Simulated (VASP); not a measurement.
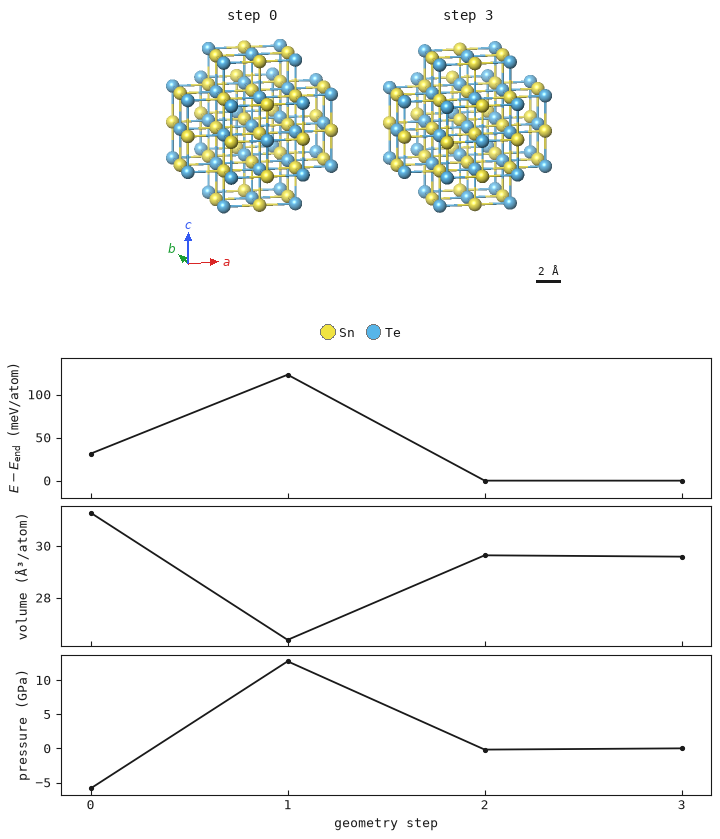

First and last geometry of a relaxation of crystalline SnTe (set up in Fm-3m), with the history of the run. A ball-and-stick model of the conventional cell (4 times the calculation's cell), seen slightly off an axis. Lengths and directions refer to the drawn axes.

The run lets cell and atoms move.

Computed with Kohn-Sham DFT of a periodic cell, PBE, VASP PAW PBE potentials, recommended (VASP).

Input file:
```
ALGO = Normal ; EDIFF = 1E-7
EDIFFG = -0.002 ; ENCUT = 200
GGA = PE ; IBRION = 2
ISIF = 3 ; ISMEAR = 0
LASPH = T ; LCHARG = F
LREAL = F ; LWAVE = F
NELM = 60 ; NSW = 80
PREC = Accurate ; SIGMA = 0.02
```

Run as
```bash
cat potpaw_PBE.64/Sn_d/POTCAR potpaw_PBE.64/Te/POTCAR > POTCAR
mpirun -np 1 vasp_std > vasp.out
```

> Read the history and describe the run.

It converged. After 3 geometry steps the energy has fallen by 31.3 meV per atom. All forces vanish by symmetry, so only the cell relaxes. Pressure: −5.87 GPa at the start and 0.01 GPa at the end. The atoms keep their places relative to the cell (all moves are under 0.005 Å). The volume changes by −5.4 %, with a = b = c 6.302 → 6.186 Å (−1.8 %). Some distances before and after: Sn–Te 3.151 → 3.093 Å. The space group stays Fm-3m (No. 225). At step 1 the optimiser overshot: the energy rose above the start, and the next steps came back. It ran on 1 thread of Intel(R) Xeon(R) 6975P-C (Granite Rapids), with other jobs on the host.

```csv
step,"E − E(0), meV/atom","pressure, GPa","volume, Å³/atom"
0,0.00,-5.87,31.281
1,91.67,12.76,26.374
2,-31.29,-0.17,29.637
3,-31.32,0.01,29.586
```

The PBE cell relaxation behind this (2 atoms in its input) took 17 s (wall time) on one MPI rank of Intel Xeon 6975P-C (Granite Rapids). The machine was shared with other jobs, which can slow a run.

A second look at the settings:

There is a fault in the input of the VASP run above. ENCUT = 200 eV lies below the default cutoff (ENMAX) of the Sn_d potential. An incomplete basis shows most in the stress, where it acts as a false pressure (Pulay stress), and so also in a relaxed cell. The usual choice for stresses is about 1.3 times the largest ENMAX.

The run was repeated with this line in the INCAR, and nothing else changed:

```
ENCUT = 320
```

|  | first run | second run |
| --- | --- | --- |
| relaxed volume per atom (Å³) | 29.59 | 32.77 |
| relaxed length of the first cell vector (Å) | 4.374 | 4.526 |

With the change the relaxed volume per atom grows by 3.18 Å³ (11 %). As far as this setting goes, the second run's values are the better ones. The other settings and the input cell are as before, and weren't tested. The table's cell vectors are those of the input file, which needn't be the axes named or drawn above.

Both runs used VASP 6.6.1, the later one in a build with local bug fixes that don't change this comparison. The second took 35 s on one core of an Intel Xeon 6975P-C, on a shared host.
